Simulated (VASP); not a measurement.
Workfunction calculation, with input and output: GaP (part 1 of 2)

GaP (slab, 16 atoms in the cell), computed with Kohn-Sham DFT of a periodic cell, PBEsol, VASP PAW PBE potentials, recommended, no spin polarisation (VASP 6.6.1).

The structure derives from an entry of the Crystallography Open Database.

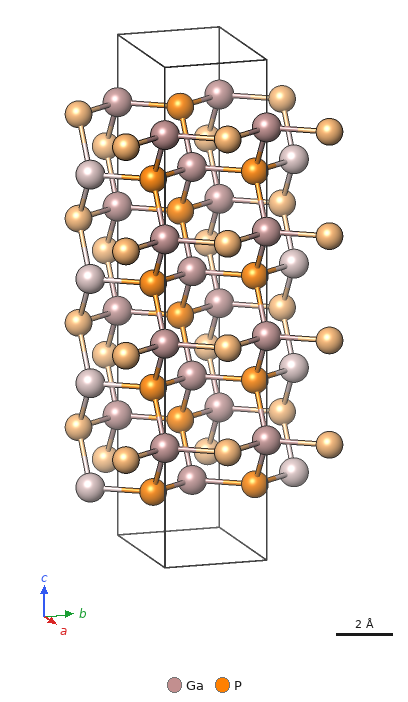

Figure 1. The input geometry (ball-and-stick view of the cell of the calculation, seen slightly off an axis; neighbours outside the cell are drawn fainter). An atom can appear more than once, as a periodic image.

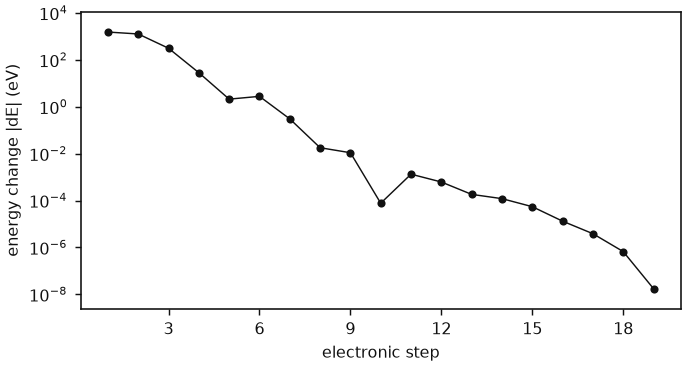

Figure 2. Convergence of the self-consistent field: energy change |dE| against the electronic step. It takes 19 electronic steps.

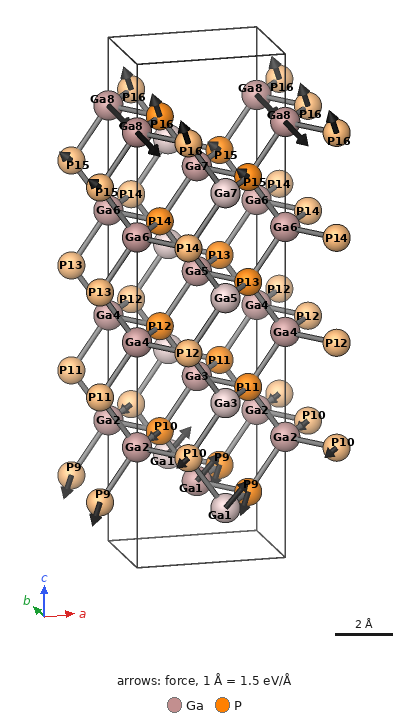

Figure 3. Forces on the atoms as black arrows (ball-and-stick view of the cell of the calculation, seen slightly off an axis; neighbours outside the cell are drawn fainter; atoms are numbered from 1 in the order of the input); the smallest are left out. The largest act on Ga1, Ga8 (1.94 eV/Å); P9, P16 (1.38 eV/Å); P10, P15 (0.86 eV/Å). The geometry is not a stationary point of this energy.

The input that produced these results follows, with the program's output.

INCAR:
```
ALGO = Normal
DIPOL = 0.5 0.5 0.500
EDIFF = 1E-7
ENCUT = 520
GGA = PS
IDIPOL = 3
ISIF = 2
ISMEAR = 0
KPAR = 8
LASPH = T
LCHARG = T
LDIPOL = T
LREAL = F
LVACPOTAV = T
LVHAR = T
LWAVE = F
NELM = 100
PREC = Accurate
SIGMA = 0.05
```

KPOINTS:
```
k-points
0
Gamma
  4 6 1
```

POSCAR:
```
GaP
1.0
    5.4505000000      0.0000000000      0.0000000000
    0.0000000000      3.8540855110      0.0000000000
    0.0000000000      0.0000000000     18.4892992855
Ga P
8 8
Direct
    0.5000000000      0.5000000000      0.1352133448
    0.0000000000      1.0000000000      0.2394381035
    0.5000000000      0.5000000000      0.3436628621
    0.0000000000      1.0000000000      0.4478876207
    0.5000000000      0.5000000000      0.5521123793
    0.0000000000      0.0000000000      0.6563371379
    0.5000000000      0.5000000000      0.7605618965
    0.0000000000      1.0000000000      0.8647866552
    0.7500000000      0.0000000000      0.1352133448
    0.2500000000      0.5000000000      0.2394381035
    0.7500000000      0.0000000000      0.3436628621
    0.2500000000      0.5000000000      0.4478876207
    0.7500000000      1.0000000000      0.5521123793
    0.2500000000      0.5000000000      0.6563371379
    0.7500000000      0.0000000000      0.7605618965
    0.2500000000      0.5000000000      0.8647866552
```

Launch command:
```bash
cat potpaw_PBE.64/Ga_d/POTCAR potpaw_PBE.64/P/POTCAR > POTCAR
mpirun -np 8 vasp_std > vasp.out
```

OSZICAR:
```
N       E                     dE             d eps       ncg     rms          rms(c)
DAV:   1     0.154248030944E+04    0.15425E+04   -0.62043E+04  2272   0.233E+03
DAV:   2     0.266043493258E+03   -0.12764E+04   -0.12290E+04  2104   0.685E+02
DAV:   3    -0.482110763809E+02   -0.31425E+03   -0.29626E+03  2584   0.219E+02
DAV:   4    -0.766369189327E+02   -0.28426E+02   -0.27867E+02  2346   0.648E+01
DAV:   5    -0.787553708211E+02   -0.21185E+01   -0.21089E+01  3080   0.173E+01    0.119E+01
DAV:   6    -0.759712365462E+02    0.27841E+01   -0.52701E+00  2960   0.189E+01    0.696E+00
DAV:   7    -0.756669280779E+02    0.30431E+00   -0.25804E+00  2344   0.664E+00    0.224E+00
DAV:   8    -0.756490031486E+02    0.17925E-01   -0.47590E-01  2420   0.851E+00    0.789E-01
DAV:   9    -0.756599686444E+02   -0.10965E-01   -0.12462E-01  2584   0.366E+00    0.271E-01
DAV:  10    -0.756600455566E+02   -0.76912E-04   -0.21494E-02  2580   0.154E+00    0.158E-01
DAV:  11    -0.756613776752E+02   -0.13321E-02   -0.68224E-03  2408   0.679E-01    0.780E-02
DAV:  12    -0.756619955927E+02   -0.61792E-03   -0.18699E-03  2370   0.566E-01    0.351E-02
DAV:  13    -0.756621787415E+02   -0.18315E-03   -0.64303E-04  2296   0.290E-01    0.272E-02
DAV:  14    -0.756622992221E+02   -0.12048E-03   -0.33779E-04  2312   0.166E-01    0.132E-02
DAV:  15    -0.756623539173E+02   -0.54695E-04   -0.14742E-04  2352   0.105E-01    0.781E-03
DAV:  16    -0.756623670946E+02   -0.13177E-04   -0.51505E-05  2552   0.741E-02    0.612E-03
DAV:  17    -0.756623709418E+02   -0.38472E-05   -0.24631E-05  3056   0.303E-02    0.291E-03
DAV:  18    -0.756623716060E+02   -0.66421E-06   -0.27664E-06  2376   0.148E-02    0.134E-03
DAV:  19    -0.756623715887E+02    0.17364E-07   -0.61559E-07  2344   0.417E-03
   1 F= -.75662372E+02 E0= -.75662372E+02  d E =-.272830E-12
```

Parts of OUTCAR:
```
EDIFF = 1E-7
   ENCUT = 520
   GGA = PS
   ISIF = 2
   ISMEAR = 0
   LASPH = T
   LREAL = F
   NELM = 100
   PREC = Accurate

 ion  position               nearest neighbor table
   1  0.500  0.500  0.135-   9 2.36   9 2.36  10 2.36
   2  0.000  0.000  0.239-  11 2.36  10 2.36  10 2.36   9 2.36
   3  0.500  0.500  0.344-  10 2.36  12 2.36  11 2.36  11 2.36
   4  0.000  0.000  0.448-  13 2.36  11 2.36  12 2.36  12 2.36
   5  0.500  0.500  0.552-  12 2.36  14 2.36  13 2.36  13 2.36
   6  0.000  0.000  0.656-  15 2.36  13 2.36  14 2.36  14 2.36
   7  0.500  0.500  0.761-  14 2.36  15 2.36  15 2.36  16 2.36
   8  0.000  0.000  0.865-  16 2.36  16 2.36  15 2.36
   9  0.750  0.000  0.135-   1 2.36   1 2.36   2 2.36
  10  0.250  0.500  0.239-   3 2.36   2 2.36   2 2.36   1 2.36
  11  0.750  0.000  0.344-   2 2.36   4 2.36   3 2.36   3 2.36
  12  0.250  0.500  0.448-   5 2.36   3 2.36   4 2.36   4 2.36
  13  0.750  0.000  0.552-   4 2.36   6 2.36   5 2.36   5 2.36
  14  0.250  0.500  0.656-   7 2.36   5 2.36   6 2.36   6 2.36
  15  0.750  0.000  0.761-   6 2.36   7 2.36   7 2.36   8 2.36
  16  0.250  0.500  0.865-   8 2.36   8 2.36   7 2.36

  LATTYP: Found a simple orthorhombic cell.
 ALAT       =     3.8540855110
 B/A-ratio  =     1.4142135623
 C/A-ratio  =     4.7973246138

  Lattice vectors:

 A1 = (   0.0000000000,  -3.8540855110,   0.0000000000)
 A2 = (   5.4505000000,   0.0000000000,   0.0000000000)
 A3 = (   0.0000000000,   0.0000000000,  18.4892992855)

Analysis of symmetry for initial positions (statically):
=====================================================================
 Subroutine PRICEL returns:
 Original cell was already a primitive cell.

 Routine SETGRP: Setting up the symmetry group for a
 simple orthorhombic supercell.

 Subroutine GETGRP returns: Found  4 space group operations
 (whereof  2 operations were pure point group operations)
 out of a pool of  8 trial point group operations.

The static configuration has the point symmetry C_1h.
 The point group associated with its full space group is C_2v.

Analysis of symmetry for dynamics (positions and initial velocities):
=====================================================================
 Subroutine PRICEL returns:
 Original cell was already a primitive cell.

 Routine SETGRP: Setting up the symmetry group for a
 simple orthorhombic supercell.

 Subroutine GETGRP returns: Found  4 space group operations
 (whereof  2 operations were pure point group operations)
 out of a pool of  8 trial point group operations.

The dynamic configuration has the point symmetry C_1h.
 The point group associated with its full space group is C_2v.

 Subroutine INISYM returns: Found  4 space group operations
 (whereof  2 operations are pure point group operations),
 and found     1 'primitive' translations

----------------------------------------------------------------------------------------

                                     Primitive cell

  volume of cell :     388.3990

  direct lattice vectors                    reciprocal lattice vectors
     5.450500000  0.000000000  0.000000000     0.183469406  0.000000000  0.000000000
     0.000000000  3.854085511  0.000000000     0.000000000  0.259464923  0.000000000
     0.000000000  0.000000000 18.489299285     0.000000000  0.000000000  0.054085338

  length of vectors
     5.450500000  3.854085511 18.489299285     0.183469406  0.259464923  0.054085338

  position of ions in fractional coordinates (direct lattice)
     0.500000000  0.500000000  0.135213345
     0.000000000  0.000000000  0.239438103
     0.500000000  0.500000000  0.343662862
     0.000000000  0.000000000  0.447887621
     0.500000000  0.500000000  0.552112379
     0.000000000  0.000000000  0.656337138
     0.500000000  0.500000000  0.760561897
     0.000000000  0.000000000  0.864786655
     0.750000000  0.000000000  0.135213345
     0.250000000  0.500000000  0.239438103
     0.750000000  0.000000000  0.343662862
     0.250000000  0.500000000  0.447887621
     0.750000000  0.000000000  0.552112379
     0.250000000  0.500000000  0.656337138
     0.750000000  0.000000000  0.760561897
     0.250000000  0.500000000  0.864786655

  ion indices of the primitive-cell ions
   primitive index   ion index
                 1           1
                 2           2
                 3           3
                 4           4
                 5           5
                 6           6
                 7           7
                 8           8
                 9           9
                10          10
                11          11
                12          12
                13          13
                14          14
                15          15
                16          16

----------------------------------------------------------------------------------------

 KPOINTS: k-points

Automatic generation of k-mesh.
 Grid dimensions read from file:
 generate k-points for:    4    6    1

 Generating k-lattice:

  Cartesian coordinates                     Fractional coordinates (reciprocal lattice)
     0.045867352  0.000000000  0.000000000     0.250000000  0.000000000  0.000000000
     0.000000000  0.043244154  0.000000000     0.000000000  0.166666667  0.000000000
     0.000000000  0.000000000  0.054085338     0.000000000  0.000000000  1.000000000

  Length of vectors
     0.045867352  0.043244154  0.054085338

  Shift w.r.t. Gamma in fractional coordinates (k-lattice)
     0.000000000  0.000000000  0.000000000

 Subroutine IBZKPT returns following result:
 ===========================================

 Found     12 irreducible k-points:

 Following reciprocal coordinates:
            Coordinates               Weight
  0.000000  0.000000  0.000000      1.000000
  0.250000  0.000000  0.000000      2.000000
  0.500000  0.000000  0.000000      1.000000
  0.000000  0.166667  0.000000      2.000000
  0.250000  0.166667  0.000000      4.000000
  0.500000  0.166667  0.000000      2.000000
  0.000000  0.333333  0.000000      2.000000
  0.250000  0.333333  0.000000      4.000000
  0.500000  0.333333  0.000000      2.000000
  0.000000  0.500000  0.000000      1.000000
  0.250000  0.500000  0.000000      2.000000
  0.500000  0.500000  0.000000      1.000000
   k-points           NKPTS =     12   k-points in BZ     NKDIM =     12   number of bands    NBANDS=     86
   number of dos      NEDOS =    301   number of ions     NIONS =     16
   total plane-waves  NPLWV = 176400
   dimension x,y,z NGX =    42 NGY =   30 NGZ =  140
   dimension x,y,z NGXF=    84 NGYF=   60 NGZF=  280
   ions per type =               8   8
   NGX,Y,Z   is equivalent  to a cutoff of  12.81, 12.94, 12.59 a.u.
   NGXF,Y,Z  is equivalent  to a cutoff of  25.62, 25.88, 25.18 a.u.
 SYSTEM =  unknown system
   PREC   = accura    normal or accurate (medium, high low for compatibility)
   ISTART =      0    job   : 0-new  1-cont  2-samecut
   ICHARG =      2    charge: 1-file 2-atom 10-const
   ISPIN  =      1    spin polarized calculation?
   LNONCOLLINEAR =      F non collinear calculations
   LSORBIT =      F    spin-orbit coupling
   LASPH  =      T    aspherical Exc in radial PAW
   ENCUT  =  520.0 eV  38.22 Ry    6.18 a.u.  10.13  7.17 34.38*2*pi/ulx,y,z
   NELM   =    100;   NELMIN=  2; NELMDL= -5     # of ELM steps
   EDIFF  = 0.1E-06   stopping-criterion for ELM
   LREAL  =      F    real-space projection
   EDIFFG = 0.1E-05   stopping-criterion for IOM
   NSW    =      0    number of steps for IOM
   IBRION =     -1    ionic relax: 0-MD 1-quasi-New 2-CG
   NFREE  =      0    steps in history (QN), initial steepest desc. (CG)
   ISIF   =      2    stress and relaxation
   ISYM   =      2    0-nonsym 1-usesym 2-fastsym
   POTIM  = 0.5000    time-step for ionic-motion
   TEBEG  =    0.0;   TEEND  =   0.0 temperature during run
   PSTRESS=    0.0 pullay stress
   NELECT =     144.0000    total number of electrons
   NUPDOWN=      -1.0000    fix difference up-down
   EMIN   =  10.00;   EMAX   =-10.00  energy-range for DOS
   EFERMI =   0.00;   METHOD = LEGACY
   ISMEAR =     0;   SIGMA  =   0.05  broadening in eV -4-tet -1-fermi 0-gaus
   EFERMI_NEDOS =   21; number of points for ismear=-14 and -15
   IALGO  =     38    algorithm
   IMIX   =      4    mixing-type and parameters
     AMIX     =   0.40;   BMIX     =  1.00
     AMIX_MAG =   1.60;   BMIX_MAG =  1.00
  volume/ion in A,a.u.               =      24.27       163.82
  Fermi-wavevector in a.u.,A,eV,Ry     =   1.176078  2.222466 18.819040  1.383160
  Thomas-Fermi vector in A             =   2.312448
   LORBIT       =      0    0 simple, 1 ext, 2 COOP (PROOUT), +10 PAW based schemes
   GGA     = PS    functional components
   LHFCALC =     F    Hartree Fock is set to
   AEXX    =    0.0000 exact exchange contribution
   IVDW    =     0    specifies the selected vdW correction
   LEPSILON=     F    determine dielectric tensor
   LRPA    =     F    only Hartree local field effects (RPA)
 non-spin polarized calculation
 Gauss-broadening in eV      SIGMA  =   0.05
  energy-cutoff  :      520.00
  volume of cell :      388.40
 maximum number of plane-waves:     10518
 NGX is ok and might be reduce to    42
   NGX = 21   NGY = 15   NGZ = 69

 number of electron     143.9999981 magnetization

 dipolmoment           0.000000      0.000000      0.000000 electrons x Angstroem

 Free energy of the ion-electron system (eV)
  ---------------------------------------------------
  ext. energy  EPLUGINS =         0.00000000
  ---------------------------------------------------
  free energy    TOTEN  =       -75.66237159 eV

  energy without entropy =      -75.66237159  energy(sigma->0) =      -75.66237159

 E-fermi :   3.1797     XC(G=0):  -8.9125

 val. band max:        2.9419534975   @ k =   0.0000   0.0000   0.0000
 cond. band min:       3.5722973748   @ k =   0.5000   0.5000   0.0000
 fundamental gap:      0.6303438773
 Fermi energy:         3.1797114665

 k-point     1 :       0.0000    0.0000    0.0000
  band No.  band energies     occupation
      1     -11.7911      2.00000
      2     -11.7908      2.00000
      3     -11.7841      2.00000
      4     -11.7838      2.00000
      5     -11.7504      2.00000
      6     -11.7314      2.00000
      7     -11.7170      2.00000
      8     -11.7170      2.00000
      9     -11.7110      2.00000
     10     -11.7023      2.00000
     11     -11.6646      2.00000
     12     -11.6454      2.00000
     13     -11.6418      2.00000
     14     -11.6414      2.00000
     15     -11.6405      2.00000
     16     -11.6275      2.00000
     17     -11.6154      2.00000
     18     -11.6045      2.00000
     19     -11.6009      2.00000
     20     -11.6000      2.00000
     21     -11.5943      2.00000
     22     -11.5909      2.00000
     23     -11.5811      2.00000
     24     -11.5757      2.00000
     25     -11.5669      2.00000
     26     -11.5639      2.00000
     27     -11.5555      2.00000
     28     -11.5540      2.00000
     29     -11.5399      2.00000
     30     -11.5288      2.00000
     31     -11.5283      2.00000
     32     -11.5236      2.00000
     33     -11.5211      2.00000
     34     -11.5162      2.00000
     35     -11.4900      2.00000
     36     -11.4900      2.00000
     37     -11.4370      2.00000
     38     -11.4370      2.00000
     39     -11.4357      2.00000
     40     -11.4357      2.00000
     41      -9.4740      2.00000
     42      -9.0821      2.00000
     43      -8.5196      2.00000
     44      -7.8023      2.00000
     45      -7.0947      2.00000
     46      -6.6609      2.00000
     47      -6.4469      2.00000
     48      -6.4144      2.00000
     49      -3.8274      2.00000
     50      -3.6255      2.00000
     51      -3.2458      2.00000
     52      -2.6087      2.00000
     53      -1.6286      2.00000
     54      -0.9158      2.00000
     55      -0.8818      2.00000
     56      -0.3233      2.00000
     57      -0.2240      2.00000
     58      -0.0713      2.00000
     59       0.3170      2.00000
     60       0.5748      2.00000
     61       0.6407      2.00000
     62       1.0347      2.00000
     63       1.0856      2.00000
     64       1.4676      2.00000
     65       1.6408      2.00000
     66       1.9878      2.00000
     67       2.1838      2.00000
     68       2.5963      2.00000
     69       2.8628      2.00000
     70       2.9349      2.00000
     71       2.9353      2.00000
     72       2.9420      2.00000
     73       3.6680      0.00000
     74       4.2058      0.00000
     75       4.6502      0.00000
     76       4.9989      0.00000
     77       5.4518      0.00000
     78       5.4783      0.00000
     79       5.6346      0.00000
     80       5.9499      0.00000
     81       6.0659      0.00000
     82       6.4067      0.00000
     83       6.4630      0.00000
     84       6.6639      0.00000
```

(Continued in part 2 of 2.)

The VASP run behind this needed 3 min on 8 MPI ranks of Intel Xeon Platinum 8488C (Sapphire Rapids). The host was shared with other jobs, which can slow a run.

Refining the calculation:

The output of the VASP run above holds a warning:

```
The minimum charge density times volume of the cell along the axis
of the dipole correction is larger 1E-1, which could mean that your
workfunction is not accurate as there is no field free region in
your cell. Please consider either increasing the size of your cell
along the dipole correction (vacuum dimension) or perhaps
increasing the precision of your calculation.
```

The vacuum is too thin. The density hasn't died away where the dipole correction puts its step in the potential, so the correction isn't reliable.

The run was repeated with 8 Å more vacuum around the slab, and nothing else changed.

The warning no longer appears.

|  | first run | second run |
| --- | --- | --- |
| energy per atom, σ → 0 (eV) | -4.7289 | -4.7266 |
| largest force on an atom (eV/Å) | 1.937 | 1.980 |

With the change the largest force rises by 0.043 eV/Å and the energy per atom rises by 0.0023 eV. As far as this setting goes, the second run's values are the better ones. The other settings are as before, and weren't tested. A separate warning, that VASP found no points to average the vacuum level over, does appear in the second run's output, so the level should be checked against the potential.

Both runs used VASP 6.6.1, the later one in a build with local bug fixes that don't change this comparison. The second took 25 min on one core of an Intel Xeon Platinum 8375C, on a shared host.
